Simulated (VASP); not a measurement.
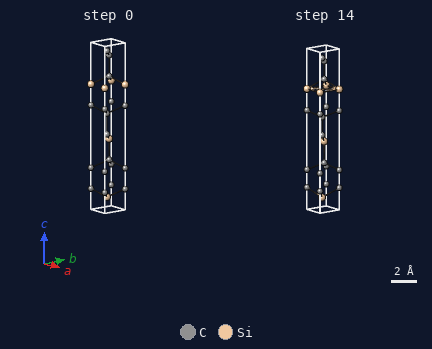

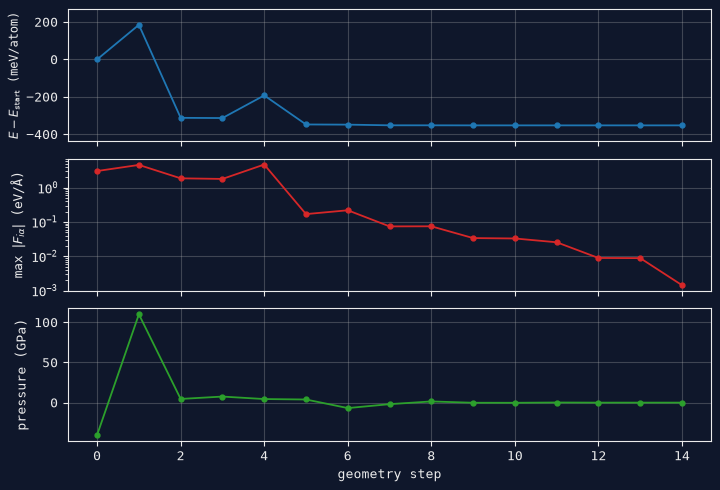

First and last geometry of a relaxation of solid SiC₃ (a generated structure, set up in R3m), with the history of the run. A ball-and-stick model of the conventional cell (3 times the calculation's cell), seen slightly off an axis. Lengths and directions refer to the drawn axes.

The run lets cell and atoms move.

All numbers below come from Kohn-Sham DFT of a periodic cell, PBEsol, VASP PAW PBE potentials, recommended (VASP 6.6.1).

Input file:
```
SYSTEM = SiC3
PREC = Accurate
ENCUT = 200
EDIFF = 1E-7
ISMEAR = 0
SIGMA = 0.02
LREAL = .FALSE.
LASPH = .TRUE.
NELM = 60
ALGO = Normal
ISIF = 3
LWAVE = .FALSE.
LCHARG = .FALSE.
GGA = PS
IBRION = 2
NSW = 40
EDIFFG = -0.005
```

Run as
```bash
cat potpaw_PBE.64/C/POTCAR potpaw_PBE.64/Si/POTCAR > POTCAR
mpirun -np 1 vasp_std > vasp.out
```

### What do the curves and the structures tell?

It converged. The atom that moves furthest relative to the cell is a C atom (0.16 Å along +c). Largest moves by element: C 0.16 Å, Si 0.01 Å. The drawn cell changes as follows: a = b 2.854 → 2.702 Å (−5.3 %), c 13.981 → 13.470 Å (−3.7 %); the volume changes by −13.7 %. Some distances before and after: C–C 1.748 → 1.498 Å, Si–Si 2.854 → 2.702 Å, C–C 1.748 → 1.630 Å, C–Si 1.748 → 1.792 Å. Among the angles between lasting bonds that change: Si–C–Si 109.5° → 103.5°, C–Si–C 109.5° → 103.5°, C–Si–C 109.5° → 114.9°. The space group stays R3m (No. 160). Over 14 geometry steps the energy falls by 352 meV per atom. The largest force component goes from 3.1 to 0.0014 eV/Å. Pressure: −40.26 GPa at the start and 0.00 GPa at the end. At step 1 the optimiser overshot: the energy rose above the start, and later steps came back. The volume changes by over a tenth within one run on a fixed set of plane waves, so the end point should be relaxed again from the new cell. It ran on 1 thread of Intel(R) Xeon(R) Platinum 8259CL CPU @ 2.50GHz (Skylake/Cascade Lake) (shared host).

```tsv
step	E − E(0), meV/atom	largest force component, eV/Å	pressure, GPa	volume, Å³/atom
0	0.00	3.0651	-40.26	8.218
1	184.77	4.6192	110.04	5.998
2	-312.16	1.8782	4.59	7.100
3	-313.30	1.8024	7.54	7.051
4	-192.33	4.7408	4.46	7.059
5	-347.55	0.1697	3.89	7.054
6	-348.52	0.2194	-6.79	7.190
7	-352.07	0.0744	-1.92	7.126
8	-352.12	0.0748	1.49	7.074
9	-352.40	0.0339	-0.16	7.099
10	-352.40	0.0330	-0.20	7.099
11	-352.41	0.0256	0.15	7.093
12	-352.42	0.0089	-0.01	7.096
13	-352.42	0.0088	0.01	7.095
14	-352.42	0.0014	0.00	7.095
```

Run time: the PBEsol cell relaxation behind this (4 atoms in its input) took 86 s on one MPI rank of Intel Xeon Platinum 8259CL (Skylake/Cascade Lake). The machine was shared with other jobs, which can slow a run.

Checking the settings:

There is a fault in the input of the VASP run above. ENCUT = 200 eV lies below the default cutoff (ENMAX) of the C potential. An incomplete basis shows most in the stress, where it acts as a false pressure (Pulay stress), and so also in a relaxed cell. The usual choice for stresses is about 1.3 times the largest ENMAX.

The run was repeated with this line in the INCAR, and nothing else changed:

```
ENCUT = 520
```

|  | first run | second run |
| --- | --- | --- |
| relaxed volume per atom (Å³) | 7.10 | 8.05 |
| relaxed length of the first cell vector (Å) | 2.702 | 2.820 |
| relaxed length of the third cell vector (Å) | 4.753 | 4.952 |
| gap on the k mesh (eV) | 1.10 | 1.31 |

With the change the relaxed volume per atom grows by 0.95 Å³ (13 %) and the gap rises by 0.21 eV. As far as this setting goes, the second run's values are the better ones. The other settings and the input cell are as before, and weren't tested. The table's cell vectors are those of the input file, which needn't be the axes named or drawn above.

Both runs used VASP 6.6.1, the later one in a build with local bug fixes that don't change this comparison. The second took 120 s on one core of an Intel Xeon 6975P-C, on a shared host.
